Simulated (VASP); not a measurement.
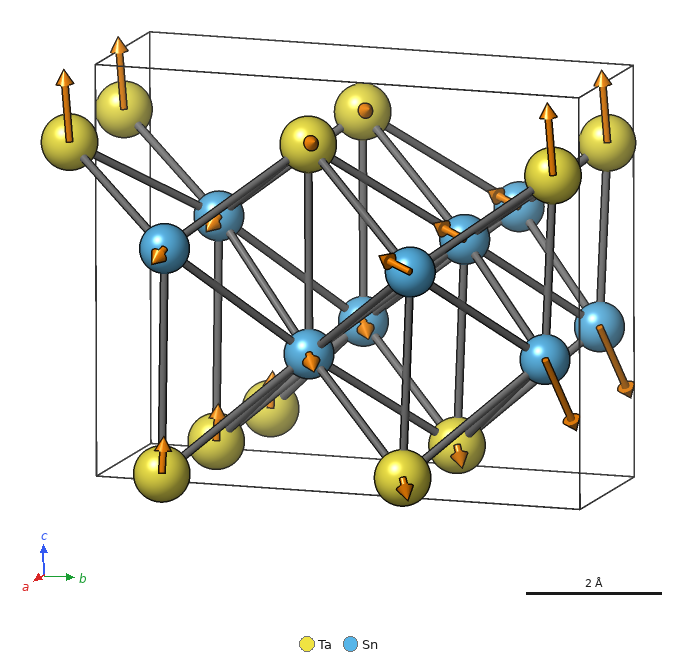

A relaxation of solid TaSn (a generated structure, set up in P1). The starting structure is drawn; orange arrows show the displacements (the part carried along by the change of the cell is left out), magnified 5 times.

A ball-and-stick model of the cell of the calculation, repeated 2 × 1 × 1 with one cell outlined, seen slightly off an axis.

The run lets cell and atoms move.

Method: Kohn-Sham DFT of a periodic cell, PBE, VASP PAW PBE potentials, recommended (VASP 6.6.1).

Input file:
```
SYSTEM = TaSn
  PREC = Normal
  ENCUT = 520
  EDIFF = 1E-5
  ISMEAR = 0
  SIGMA = 0.15
  LREAL = Auto
  LASPH = .True.
  NELM = 80
  ALGO = Fast
  ISIF = 3
  LWAVE = .False.
  LCHARG = .False.
  GGA = PE
  IBRION = 2
  NSW = 110
  EDIFFG = -0.03
  ISYM = 0
  KPAR = 4
```

Run as
```bash
cat potpaw_PBE.64/Ta_pv/POTCAR potpaw_PBE.64/Sn_d/POTCAR > POTCAR
mpirun -np 4 vasp_std > vasp.out
```

Describe the change and its energy.

Answer. The atom that moves furthest relative to the cell is a Sn atom (0.29 Å along [−3 1 −3]). By element the largest moves are Sn 0.29 Å, Ta 0.23 Å. Cell: a 3.596 → 3.642 Å (+1.3 %), b 7.418 → 7.285 Å (−1.8 %), c 6.213 → 6.095 Å (−1.9 %), α 92.0° → 90.1°, β 89.3° → 90.0°, γ 89.7° → 90.0°. Volume −2.4 %. Some distances before and after: Sn–Ta 3.462 → 2.926 Å, Sn–Ta 2.762 → 3.168 Å, Sn–Ta 3.349 → 2.973 Å, Sn–Sn 2.827 → 3.076 Å. Within 0.06 Å the space group is P1 at the start and P4/nmm at the end; at a tighter tolerance it can be lower. The energy falls by 160 meV per atom in 12 geometry steps. The largest force component goes from 3.6 to 0.019 eV/Å. The pressure goes from −0.56 to 0.15 GPa.

Time and hardware: the PBE cell relaxation behind this (8 atoms in its input) took 3.5 min (wall time) on 4 MPI ranks of Intel Xeon 6975P-C (Granite Rapids). The host was shared, so the time is rough.

A second look at the settings:

The output of the VASP run above holds a warning:

```
You have a (more or less) 'small supercell' and for smaller cells
it is recommended to use the reciprocal-space projection scheme!
The real-space optimization is not efficient for small cells and it
is also less accurate ...
Therefore, set LREAL=.FALSE. in the INCAR file.
```

LREAL = Auto evaluates the projectors on a real-space grid. That approximation is meant to save time in large cells, and LREAL = .FALSE. avoids its error.

So the calculation was run again with this line in the INCAR, and nothing else changed:

```
LREAL = .FALSE.
```

The warning no longer appears.

|  | first run | second run |
| --- | --- | --- |
| relaxed length of the first cell vector (Å) | 3.642 | 3.644 |
| relaxed length of the second cell vector (Å) | 7.285 | 7.288 |
| relaxed length of the third cell vector (Å) | 6.095 | 6.101 |

Here the values hardly move, which could only be known by checking. The table's cell vectors are those of the input file, which needn't be the axes named or drawn above.

Both runs used VASP 6.6.1, the later one in a build with local bug fixes. The second took 25 min on one core of an Intel Xeon Platinum 8259CL, on a shared host.
